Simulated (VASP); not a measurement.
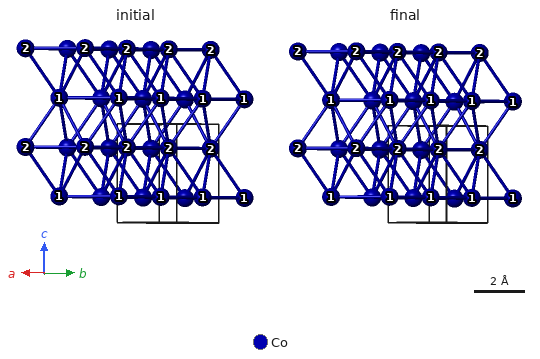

The structure of crystalline Co (a generated structure, set up in P6_3/mmc) before (left) and after (right) a relaxation, at one scale.

A ball-and-stick model of the cell of the calculation, repeated 4 × 2 × 2 with one cell outlined, seen from a free direction.

The run lets cell and atoms move.

Level of theory: VASP 6.6.1, Kohn-Sham DFT of a periodic cell, PBE, VASP PAW PBE potentials, recommended.

Input
```
PREC = Accurate ; ENCUT = 230
EDIFF = 1E-6 ; ISMEAR = 1
SIGMA = 0.1 ; LREAL = False
LASPH = True ; NELM = 120
ALGO = Normal ; ISIF = 3
LWAVE = False ; LCHARG = False
ISPIN = 2 ; MAGMOM = 1.8 1.8
LORBIT = 11 ; LMAXMIX = 4
GGA = PE ; IBRION = 2
NSW = 60 ; EDIFFG = -0.005
```

Command:
```bash
cat potpaw_PBE.64/Co/POTCAR > POTCAR
mpirun -np 1 vasp_std > vasp.out
```

What changed between the two?

The atoms keep their places relative to the cell (all moves are under 0.005 Å). Cell: a = b 2.460 → 2.416 Å (−1.8 %), c 3.970 → 3.898 Å (−1.8 %). Volume −5.3 %. Among the contacts that change: Co1–Co1 2.460 → 2.416 Å, Co1–Co2 2.441 → 2.397 Å. The space group stays P6_3/mmc (No. 194). After 3 geometry steps the energy has fallen by 46.4 meV per atom. All forces vanish by symmetry, so only the cell relaxes. Pressure: −26.40 GPa at the start and 0.04 GPa at the end. At step 1 the optimiser overshot: the energy rose above the start, and the next steps came back. It ran on 1 thread of Intel(R) Xeon(R) Platinum 8375C CPU @ 2.90GHz (Ice Lake) (shared host).

Timing: the PBE cell relaxation behind this (2 atoms in its input) took 91 s on one MPI rank of Intel Xeon Platinum 8375C (Ice Lake). The machine was shared with other jobs, which can slow a run.

A second look at the settings:

There is a fault in the input of the VASP run above. ENCUT = 230 eV lies below the default cutoff (ENMAX) of the Co potential. An incomplete basis shows most in the stress, where it acts as a false pressure (Pulay stress), and so also in a relaxed cell. The usual choice for stresses is about 1.3 times the largest ENMAX.

So the calculation was run again with this line in the INCAR, and nothing else changed:

```
ENCUT = 360
```

|  | first run | second run |
| --- | --- | --- |
| relaxed volume per atom (Å³) | 9.85 | 10.79 |
| relaxed length of the first cell vector (Å) | 2.416 | 2.490 |
| relaxed length of the third cell vector (Å) | 3.898 | 4.020 |
| size of the cell's net moment (μB) | 3.08 | 3.19 |

With the change the relaxed volume per atom grows by 0.94 Å³ (9.5 %) and the net moment rises by 0.11 μB. As far as this setting goes, the second run's values are the better ones. The other settings and the input cell are as before, and weren't tested.

Both runs used VASP 6.6.1, the later one in a build with local bug fixes that don't change this comparison. The second took 126 s on one core of an Intel Xeon 6975P-C, on a shared host.
